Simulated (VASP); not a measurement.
Geometry relaxation, with input and output: TiC (part 1 of 4)

The run: geometry relaxation of TiC (2 atoms in the cell). Method and program: Kohn-Sham DFT of a periodic cell, LDA, VASP PAW LDA potentials, recommended, no spin polarisation (VASP 6.6.1).

The structure derives from an entry of the Crystallography Open Database.

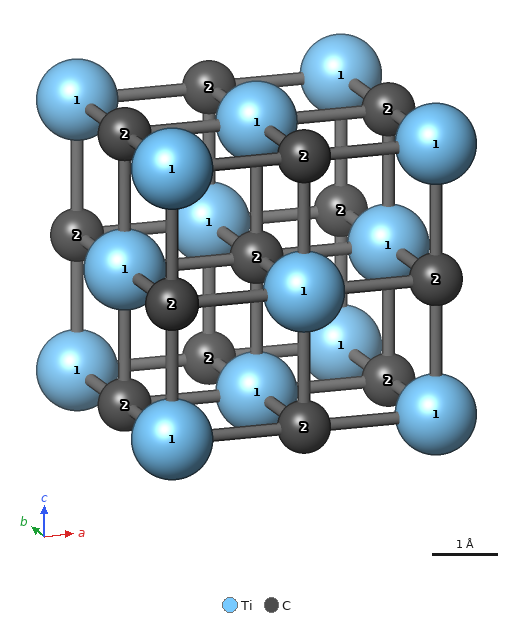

Figure 1. The input geometry (ball-and-stick view of the cell 4 times as large as that of the calculation, set on its symmetry axes, seen slightly off an axis; atoms are numbered from 1 in the order of the input). Near neighbours in the crystal (not all of them lie inside the picture): Ti has 6 C at 2.16 Å; C has 6 Ti at 2.16 Å.

Summary:

| quantity | value |
| --- | --- |
| outcome | converged |
| space group (tolerance 0.01 Å) | Fm-3m (225) |
| electrons treated | 16 |
| free energy | −20.5563 eV |
| Fermi energy | 9.901 eV |
| gap on the k-point mesh | none (metallic) |
| pressure | 0.00 GPa |
| final volume | 19.16 Å³ |
| largest force (length of the vector) at the end | under 0.001 eV/Å |
| final cell | a = 3.004 Å, b = 3.004 Å, c = 3.004 Å, α = 60.00°, β = 60.00°, γ = 60.00° |
| hardware | 1 thread of Intel Xeon (Granite Rapids), 64 GiB of memory available, shared host |
| wall time | 26 s |
| peak memory | 0.12 GiB |

INCAR:
```
SYSTEM = TiC
PREC = Accurate
ENCUT = 350
EDIFF = 1E-7
ISMEAR = 0
SIGMA = 0.1
LREAL = .FALSE.
LASPH = .TRUE.
NELM = 100
ALGO = Fast
ISIF = 3
LWAVE = .FALSE.
LCHARG = .FALSE.
IBRION = 2
NSW = 80
EDIFFG = -0.002
```

KPOINTS:
```
Automatic mesh
0
G
  8 8 8
  0 0 0
```

POSCAR:
```
TiC
1.0
    0.0000000000      2.1593000000      2.1593000000
    2.1593000000      0.0000000000      2.1593000000
    2.1593000000      2.1593000000      0.0000000000
Ti C
1 1
Direct
    0.0000000000      0.0000000000      0.0000000000
    0.5000000000      0.5000000000      0.5000000000
```

Command:
```bash
mpirun -np 1 vasp_std > vasp.out
```

OSZICAR:
```
N       E                     dE             d eps       ncg     rms          rms(c)
DAV:   1     0.930782636881E+02    0.93078E+02   -0.66720E+03   700   0.124E+03
DAV:   2    -0.186879828865E+02   -0.11177E+03   -0.10486E+03   744   0.331E+02
DAV:   3    -0.256784117016E+02   -0.69904E+01   -0.68266E+01   868   0.833E+01
DAV:   4    -0.259641462473E+02   -0.28573E+00   -0.28547E+00   856   0.167E+01
DAV:   5    -0.259745123330E+02   -0.10366E-01   -0.10365E-01   968   0.272E+00    0.180E+01
RMM:   6    -0.210050589128E+02    0.49695E+01   -0.26420E+01   837   0.457E+01    0.562E+00
RMM:   7    -0.204266725339E+02    0.57839E+00   -0.26522E+00   793   0.183E+01    0.429E+00
RMM:   8    -0.204981485193E+02   -0.71476E-01   -0.10540E+00   926   0.530E+00    0.311E+00
RMM:   9    -0.204974646049E+02    0.68391E-03   -0.27799E-01   839   0.401E+00    0.668E-01
RMM:  10    -0.205091584662E+02   -0.11694E-01   -0.12690E-01   915   0.227E+00    0.603E-01
RMM:  11    -0.205123597619E+02   -0.32013E-02   -0.36591E-02   949   0.106E+00    0.526E-01
RMM:  12    -0.205126159347E+02   -0.25617E-03   -0.93391E-03   854   0.856E-01    0.229E-01
RMM:  13    -0.205128992819E+02   -0.28335E-03   -0.49325E-03   907   0.465E-01    0.200E-01
RMM:  14    -0.205129982811E+02   -0.98999E-04   -0.18692E-03   954   0.348E-01    0.624E-02
RMM:  15    -0.205130751804E+02   -0.76899E-04   -0.94986E-04   969   0.210E-01    0.756E-03
RMM:  16    -0.205131222504E+02   -0.47070E-04   -0.50306E-04  1020   0.120E-01    0.527E-03
RMM:  17    -0.205131472954E+02   -0.25045E-04   -0.27999E-04   997   0.803E-02    0.211E-03
RMM:  18    -0.205131640038E+02   -0.16708E-04   -0.18872E-04   959   0.566E-02    0.458E-03
RMM:  19    -0.205131748881E+02   -0.10884E-04   -0.12556E-04   864   0.421E-02    0.574E-03
RMM:  20    -0.205131824279E+02   -0.75398E-05   -0.88270E-05   844   0.348E-02    0.978E-03
RMM:  21    -0.205131879032E+02   -0.54753E-05   -0.63615E-05   826   0.281E-02    0.701E-03
RMM:  22    -0.205131918711E+02   -0.39679E-05   -0.45413E-05   818   0.249E-02    0.304E-03
RMM:  23    -0.205131950051E+02   -0.31340E-05   -0.35100E-05   777   0.205E-02    0.881E-04
RMM:  24    -0.205131973432E+02   -0.23380E-05   -0.27047E-05   696   0.162E-02    0.688E-04
RMM:  25    -0.205131990598E+02   -0.17167E-05   -0.20186E-05   625   0.135E-02    0.355E-04
RMM:  26    -0.205132005362E+02   -0.14764E-05   -0.17403E-05   614   0.111E-02    0.467E-04
RMM:  27    -0.205132016054E+02   -0.10692E-05   -0.12759E-05   597   0.972E-03    0.336E-04
RMM:  28    -0.205132026156E+02   -0.10101E-05   -0.11851E-05   597   0.869E-03    0.338E-04
RMM:  29    -0.205132033269E+02   -0.71131E-06   -0.86337E-06   538   0.755E-03    0.237E-04
RMM:  30    -0.205132040179E+02   -0.69097E-06   -0.82358E-06   536   0.686E-03    0.237E-04
RMM:  31    -0.205132045055E+02   -0.48763E-06   -0.60483E-06   478   0.614E-03    0.222E-04
RMM:  32    -0.205132049859E+02   -0.48044E-06   -0.58262E-06   473   0.556E-03    0.280E-04
RMM:  33    -0.205132053373E+02   -0.35142E-06   -0.43856E-06   471   0.512E-03    0.320E-04
RMM:  34    -0.205132056835E+02   -0.34618E-06   -0.42297E-06   456   0.473E-03    0.403E-04
RMM:  35    -0.205132059356E+02   -0.25212E-06   -0.31830E-06   436   0.440E-03    0.413E-04
RMM:  36    -0.205132061894E+02   -0.25380E-06   -0.31153E-06   433   0.420E-03    0.439E-04
RMM:  37    -0.205132063780E+02   -0.18855E-06   -0.23775E-06   415   0.393E-03    0.430E-04
RMM:  38    -0.205132065699E+02   -0.19192E-06   -0.23296E-06   411   0.378E-03    0.375E-04
RMM:  39    -0.205132067188E+02   -0.14889E-06   -0.18115E-06   487   0.366E-03    0.233E-04
RMM:  40    -0.205132068607E+02   -0.14194E-06   -0.16904E-06   442   0.339E-03    0.115E-04
RMM:  41    -0.205132069691E+02   -0.10834E-06   -0.13905E-06   418   0.321E-03    0.127E-04
RMM:  42    -0.205132070714E+02   -0.10236E-06   -0.12841E-06   360   0.303E-03    0.145E-04
RMM:  43    -0.205132071486E+02   -0.77193E-07   -0.10354E-06   376   0.299E-03    0.164E-04
RMM:  44    -0.205132072273E+02   -0.78669E-07   -0.10003E-06   367   0.288E-03    0.168E-04
RMM:  45    -0.205132072871E+02   -0.59807E-07   -0.79117E-07   381   0.286E-03
   1 F= -.20513207E+02 E0= -.20512290E+02  d E =-.205132E+02
       N       E                     dE             d eps       ncg     rms          rms(c)
DAV:   1    -0.229914780954E+02   -0.24783E+01   -0.60660E+01   696   0.123E+02    0.156E+01
RMM:   2    -0.205153281864E+02    0.24761E+01   -0.66674E+00   801   0.356E+01    0.468E+00
RMM:   3    -0.202481141472E+02    0.26721E+00   -0.17044E+00   853   0.120E+01    0.161E+00
RMM:   4    -0.203302427066E+02   -0.82129E-01   -0.13761E+00   844   0.864E+00    0.112E+00
RMM:   5    -0.203848578611E+02   -0.54615E-01   -0.36350E-01   916   0.416E+00    0.885E-01
RMM:   6    -0.203948031982E+02   -0.99453E-02   -0.95641E-02   954   0.202E+00    0.122E+00
RMM:   7    -0.204385645336E+02   -0.43761E-01   -0.10510E-01   937   0.202E+00    0.189E+00
RMM:   8    -0.204611848263E+02   -0.22620E-01   -0.52591E-02   903   0.191E+00    0.282E+00
RMM:   9    -0.204439170978E+02    0.17268E-01   -0.18606E-02   846   0.169E+00    0.194E+00
RMM:  10    -0.204415568772E+02    0.23602E-02   -0.10204E-02   837   0.112E+00    0.139E+00
RMM:  11    -0.204438999204E+02   -0.23430E-02   -0.15215E-02   893   0.157E+00    0.470E-01
RMM:  12    -0.204456082760E+02   -0.17084E-02   -0.11219E-02   846   0.136E+00    0.357E-01
RMM:  13    -0.204450745552E+02    0.53372E-03   -0.15240E-03   819   0.486E-01    0.123E-01
RMM:  14    -0.204451293361E+02   -0.54781E-04   -0.81539E-04   915   0.219E-01    0.124E-01
RMM:  15    -0.204451551881E+02   -0.25852E-04   -0.23008E-04   950   0.940E-02    0.122E-01
RMM:  16    -0.204451302800E+02    0.24908E-04   -0.22362E-04   850   0.120E-01    0.631E-02
RMM:  17    -0.204451192100E+02    0.11070E-04   -0.82657E-05   891   0.662E-02    0.600E-02
RMM:  18    -0.204451010372E+02    0.18173E-04   -0.17095E-04   981   0.126E-01    0.208E-02
RMM:  19    -0.204451037454E+02   -0.27082E-05   -0.44657E-05   960   0.400E-02    0.112E-02
RMM:  20    -0.204451056679E+02   -0.19225E-05   -0.27359E-05   864   0.265E-02    0.666E-03
RMM:  21    -0.204451065815E+02   -0.91356E-06   -0.14717E-05   855   0.208E-02    0.182E-03
RMM:  22    -0.204451075098E+02   -0.92830E-06   -0.10891E-05   752   0.161E-02    0.315E-03
RMM:  23    -0.204451079863E+02   -0.47648E-06   -0.56787E-06   608   0.110E-02    0.375E-03
RMM:  24    -0.204451083747E+02   -0.38843E-06   -0.45171E-06   538   0.847E-03    0.275E-03
RMM:  25    -0.204451086083E+02   -0.23360E-06   -0.25741E-06   587   0.858E-03    0.404E-04
RMM:  26    -0.204451088240E+02   -0.21570E-06   -0.22264E-06   438   0.565E-03    0.249E-04
RMM:  27    -0.204451089285E+02   -0.10456E-06   -0.13065E-06   432   0.502E-03    0.111E-04
RMM:  28    -0.204451090226E+02   -0.94015E-07   -0.10739E-06   375   0.400E-03    0.189E-04
RMM:  29    -0.204451090788E+02   -0.56207E-07   -0.63821E-07   374   0.356E-03
   2 F= -.20445109E+02 E0= -.20444228E+02  d E =0.680982E-01
       N       E                     dE             d eps       ncg     rms          rms(c)
DAV:   1    -0.216573748040E+02   -0.12123E+01   -0.24248E+01   724   0.843E+01    0.111E+01
RMM:   2    -0.206319463245E+02    0.10254E+01   -0.50557E+00   802   0.295E+01    0.349E+00
RMM:   3    -0.204411087721E+02    0.19084E+00   -0.99185E-01   854   0.908E+00    0.115E+00
RMM:   4    -0.204918486664E+02   -0.50740E-01   -0.76274E-01   852   0.597E+00    0.733E-01
RMM:   5    -0.205321742744E+02   -0.40326E-01   -0.23784E-01   935   0.288E+00    0.641E-01
RMM:   6    -0.205375165252E+02   -0.53423E-02   -0.60117E-02   963   0.137E+00    0.861E-01
RMM:   7    -0.205544168147E+02   -0.16900E-01   -0.52925E-02   925   0.159E+00    0.128E+00
RMM:   8    -0.205567840458E+02   -0.23672E-02   -0.19220E-02   915   0.832E-01    0.151E+00
RMM:   9    -0.205543517856E+02    0.24323E-02   -0.38970E-03   895   0.480E-01    0.142E+00
RMM:  10    -0.205642824512E+02   -0.99307E-02   -0.83292E-03   942   0.725E-01    0.163E+00
RMM:  11    -0.205610341681E+02    0.32483E-02   -0.24029E-03   910   0.331E-01    0.153E+00
RMM:  12    -0.205594396017E+02    0.15946E-02   -0.14854E-03   872   0.355E-01    0.134E+00
RMM:  13    -0.205592699187E+02    0.16968E-03   -0.21861E-03   900   0.581E-01    0.986E-01
RMM:  14    -0.205576895226E+02    0.15804E-02   -0.24709E-03   931   0.642E-01    0.610E-01
RMM:  15    -0.205567312442E+02    0.95828E-03   -0.12521E-03   883   0.433E-01    0.355E-01
RMM:  16    -0.205563095062E+02    0.42174E-03   -0.86908E-04   862   0.338E-01    0.146E-01
RMM:  17    -0.205562476596E+02    0.61847E-04   -0.43565E-04   909   0.202E-01    0.304E-02
RMM:  18    -0.205562522780E+02   -0.46183E-05   -0.13380E-04   936   0.843E-02    0.574E-03
RMM:  19    -0.205562558116E+02   -0.35337E-05   -0.35280E-05   932   0.360E-02    0.391E-03
RMM:  20    -0.205562566222E+02   -0.81058E-06   -0.11823E-05   858   0.248E-02    0.421E-03
RMM:  21    -0.205562571994E+02   -0.57723E-06   -0.73233E-06   772   0.139E-02    0.108E-03
RMM:  22    -0.205562574873E+02   -0.28786E-06   -0.42720E-06   650   0.938E-03    0.128E-03
RMM:  23    -0.205562577173E+02   -0.23002E-06   -0.29794E-06   531   0.608E-03    0.894E-04
RMM:  24    -0.205562579260E+02   -0.20865E-06   -0.22434E-06   468   0.495E-03    0.730E-05
RMM:  25    -0.205562580681E+02   -0.14215E-06   -0.16920E-06   410   0.427E-03    0.894E-05
RMM:  26    -0.205562581892E+02   -0.12113E-06   -0.13678E-06   404   0.376E-03    0.114E-04
RMM:  27    -0.205562582698E+02   -0.80577E-07   -0.10204E-06   360   0.339E-03    0.788E-05
RMM:  28    -0.205562583421E+02   -0.72319E-07   -0.90001E-07   354   0.328E-03
   3 F= -.20556258E+02 E0= -.20555414E+02  d E =-.430511E-01
       N       E                     dE             d eps       ncg     rms          rms(c)
DAV:   1    -0.205564503640E+02   -0.19209E-03   -0.38534E-03   768   0.102E+00    0.131E-01
RMM:   2    -0.205562866209E+02    0.16374E-03   -0.62934E-04   801   0.334E-01    0.406E-02
RMM:   3    -0.205562641411E+02    0.22480E-04   -0.12963E-04   857   0.103E-01    0.150E-02
RMM:   4    -0.205562700248E+02   -0.58836E-05   -0.10938E-04   843   0.771E-02    0.926E-03
RMM:   5    -0.205562747942E+02   -0.47695E-05   -0.31504E-05   908   0.354E-02    0.764E-03
RMM:   6    -0.205562753983E+02   -0.60411E-06   -0.81498E-06   809   0.169E-02    0.101E-02
RMM:   7    -0.205562783769E+02   -0.29786E-05   -0.81584E-06   896   0.200E-02    0.157E-02
RMM:   8    -0.205562789226E+02   -0.54568E-06   -0.28897E-06   750   0.111E-02    0.189E-02
RMM:   9    -0.205562808568E+02   -0.19342E-05   -0.25436E-06   876   0.144E-02    0.244E-02
RMM:  10    -0.205562803423E+02    0.51449E-06   -0.65632E-07   603   0.544E-03    0.237E-02
RMM:  11    -0.205562803145E+02    0.27852E-07   -0.15621E-07   456   0.303E-03
   4 F= -.20556280E+02 E0= -.20555438E+02  d E =-.430730E-01
       N       E                     dE             d eps       ncg     rms          rms(c)
DAV:   1    -0.205563751338E+02   -0.94791E-04   -0.39173E-03   728   0.103E+00    0.112E-01
RMM:   2    -0.205562563819E+02    0.11875E-03   -0.53650E-04   802   0.308E-01    0.313E-02
RMM:   3    -0.205562449972E+02    0.11385E-04   -0.11252E-04   863   0.932E-02    0.104E-02
RMM:   4    -0.205562541379E+02   -0.91406E-05   -0.90224E-05   849   0.671E-02    0.943E-03
RMM:   5    -0.205562604501E+02   -0.63123E-05   -0.29332E-05   889   0.347E-02    0.643E-03
RMM:   6    -0.205562627206E+02   -0.22705E-05   -0.92677E-06   797   0.175E-02    0.585E-03
RMM:   7    -0.205562640577E+02   -0.13371E-05   -0.49026E-06   811   0.164E-02    0.506E-03
RMM:   8    -0.205562638421E+02    0.21560E-06   -0.27031E-06   804   0.154E-02    0.255E-03
RMM:   9    -0.205562639405E+02   -0.98405E-07   -0.93520E-07   614   0.599E-03
   5 F= -.20556264E+02 E0= -.20555423E+02  d E =-.430567E-01
       N       E                     dE             d eps       ncg     rms          rms(c)
DAV:   1    -0.205567717604E+02   -0.50792E-03   -0.11238E-02   728   0.174E+00    0.225E-01
RMM:   2    -0.205562907790E+02    0.48098E-03   -0.18433E-03   801   0.571E-01    0.701E-02
RMM:   3    -0.205562247228E+02    0.66056E-04   -0.37804E-04   856   0.176E-01    0.264E-02
RMM:   4    -0.205562429936E+02   -0.18271E-04   -0.32825E-04   849   0.132E-01    0.159E-02
RMM:   5    -0.205562569000E+02   -0.13906E-04   -0.87054E-05   915   0.587E-02    0.136E-02
RMM:   6    -0.205562589330E+02   -0.20330E-05   -0.20279E-05   908   0.284E-02    0.183E-02
RMM:   7    -0.205562684592E+02   -0.95262E-05   -0.22759E-05   918   0.320E-02    0.247E-02
RMM:   8    -0.205562701300E+02   -0.16708E-05   -0.82265E-06   780   0.149E-02    0.269E-02
RMM:   9    -0.205562724964E+02   -0.23664E-05   -0.28324E-06   804   0.128E-02    0.268E-02
RMM:  10    -0.205562715323E+02    0.96409E-06   -0.13526E-06   653   0.812E-03    0.250E-02
RMM:  11    -0.205562702716E+02    0.12607E-05   -0.76071E-07   614   0.872E-03    0.209E-02
RMM:  12    -0.205562695959E+02    0.67573E-06   -0.10079E-06   723   0.113E-02    0.143E-02
RMM:  13    -0.205562691237E+02    0.47212E-06   -0.82177E-07   698   0.112E-02    0.777E-03
RMM:  14    -0.205562687852E+02    0.33858E-06   -0.61205E-07   682   0.955E-03    0.274E-03
RMM:  15    -0.205562686774E+02    0.10779E-06   -0.26416E-07   509   0.530E-03    0.545E-04
RMM:  16    -0.205562686338E+02    0.43545E-07   -0.55632E-08   417   0.309E-03
   6 F= -.20556269E+02 E0= -.20555425E+02  d E =-.469333E-05
       N       E                     dE             d eps       ncg     rms          rms(c)
DAV:   1    -0.205563643936E+02   -0.95716E-04   -0.19252E-03   732   0.723E-01    0.927E-02
RMM:   2    -0.205562829017E+02    0.81492E-04   -0.31421E-04   800   0.236E-01    0.286E-02
RMM:   3    -0.205562716555E+02    0.11246E-04   -0.65419E-05   854   0.728E-02    0.105E-02
RMM:   4    -0.205562747029E+02   -0.30474E-05   -0.55760E-05   849   0.545E-02    0.662E-03
RMM:   5    -0.205562770507E+02   -0.23478E-05   -0.15214E-05   899   0.246E-02    0.540E-03
RMM:   6    -0.205562771596E+02   -0.10893E-06   -0.35320E-06   714   0.119E-02    0.739E-03
RMM:   7    -0.205562788607E+02   -0.17011E-05   -0.42478E-06   818   0.138E-02    0.102E-02
RMM:   8    -0.205562790239E+02   -0.16319E-06   -0.13817E-06   618   0.626E-03    0.108E-02
RMM:   9    -0.205562793554E+02   -0.33153E-06   -0.51267E-07   600   0.502E-03    0.105E-02
RMM:  10    -0.205562791746E+02    0.18075E-06   -0.17407E-07   464   0.387E-03    0.995E-03
RMM:  11    -0.205562791274E+02    0.47258E-07   -0.33220E-07   572   0.630E-03
   7 F= -.20556279E+02 E0= -.20555437E+02  d E =-.151869E-04
       N       E                     dE             d eps       ncg     rms          rms(c)
DAV:   1    -0.205562810870E+02   -0.19124E-05   -0.80530E-05   724   0.148E-01    0.154E-02
RMM:   2    -0.205562790491E+02    0.20379E-05   -0.99534E-06   801   0.420E-02    0.427E-03
RMM:   3    -0.205562788325E+02    0.21662E-06   -0.21404E-06   757   0.126E-02    0.145E-03
RMM:   4    -0.205562789962E+02   -0.16370E-06   -0.17231E-06   701   0.920E-03    0.130E-03
RMM:   5    -0.205562791136E+02   -0.11742E-06   -0.54704E-07   541   0.512E-03    0.779E-04
RMM:   6    -0.205562791629E+02   -0.49266E-07   -0.13863E-07   452   0.303E-03
   8 F= -.20556279E+02 E0= -.20555437E+02  d E =-.152224E-04
```

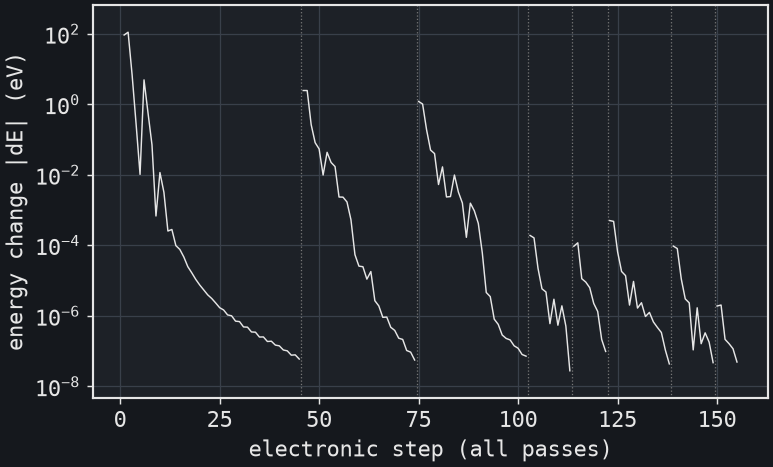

Figure 2. Convergence of the self-consistent field: energy change |dE| against the electronic step. Each stretch between dotted lines is the SCF of one geometry step of a relaxation. The 8 ionic steps take 6 to 45 electronic steps each. The density is held fixed in the first few steps, and dE rises again when its update begins.

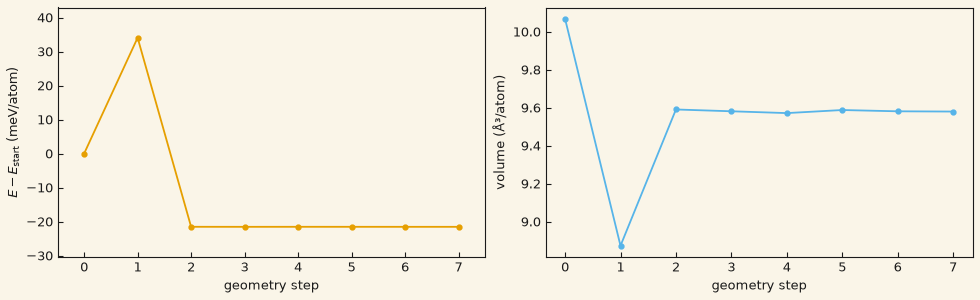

Figure 3. Progress of the relaxation, step by step (steps are counted from 0).

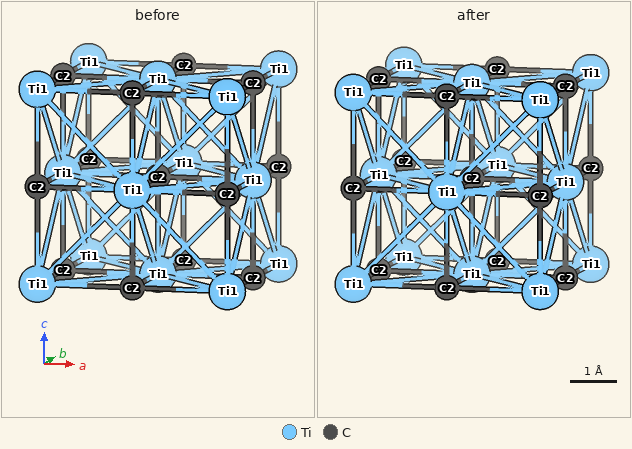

Figure 4. Before (left) and after (right) the relaxation, at one scale (ball-and-stick view of the cell 4 times as large as that of the calculation, set on its symmetry axes, seen slightly off an axis). The energy falls by 21.5 meV per atom in 7 geometry steps. The atoms keep their places relative to the cell (all moves are under 0.005 Å). The volume changes by −4.8 %, with a = b = c 4.319 → 4.248 Å (−1.6 %). Among the contacts that change: Ti1–Ti1 3.054 → 3.004 Å, Ti1–C2 2.159 → 2.124 Å. The space group stays Fm-3m (No. 225). (Atoms are counted from 1 in the order of the input.)

Parts of OUTCAR:
```
SYSTEM = TiC
   PREC = Accurate
   ENCUT = 350
   EDIFF = 1E-7
   ISMEAR = 0
   LREAL = .FALSE.
   LASPH = .TRUE.
   NELM = 100
   ISIF = 3
   IBRION = 2
   NSW = 80
   EDIFFG = -0.002

 ion  position               nearest neighbor table
   1  0.000  0.000  0.000-   2 2.16   2 2.16   2 2.16   2 2.16   2 2.16   2 2.16
   2  0.500  0.500  0.500-   1 2.16   1 2.16   1 2.16   1 2.16   1 2.16   1 2.16

  LATTYP: Found a face centered cubic cell.
 ALAT       =     4.3186000000

  Lattice vectors:

 A1 = (   0.0000000000,   2.1593000000,   2.1593000000)
 A2 = (   2.1593000000,   0.0000000000,   2.1593000000)
 A3 = (   2.1593000000,   2.1593000000,   0.0000000000)

Analysis of symmetry for initial positions (statically):
=====================================================================
 Subroutine PRICEL returns:
 Original cell was already a primitive cell.

 Routine SETGRP: Setting up the symmetry group for a
 face centered cubic supercell.

 Subroutine GETGRP returns: Found 48 space group operations
 (whereof 48 operations were pure point group operations)
 out of a pool of 48 trial point group operations.
```

(Continued in part 2 of 4.)

A closer look at the VASP input:

A setting needs another look in the VASP run above. ENCUT = 350 eV lies below the default cutoff (ENMAX) of the C potential. An incomplete basis shows most in the stress, where it acts as a false pressure (Pulay stress), and so also in a relaxed cell. The usual choice for stresses is about 1.3 times the largest ENMAX.

So the calculation was run again with this line in the INCAR, all else as before:

```
ENCUT = 520
```

|  | first run | second run |
| --- | --- | --- |
| relaxed volume per atom (Å³) | 9.58 | 9.69 |
| relaxed length of the first cell vector (Å) | 3.004 | 3.016 |

With the change the relaxed volume per atom grows by 0.11 Å³ (1.1 %). As far as this setting goes, the second run's values are the better ones. The other settings and the input cell are as before, and weren't tested.

Both runs used VASP 6.6.1, the later one in a build with local bug fixes that don't change this comparison. The second took 32 s on one core of an Intel Xeon 6975P-C, on a shared host.
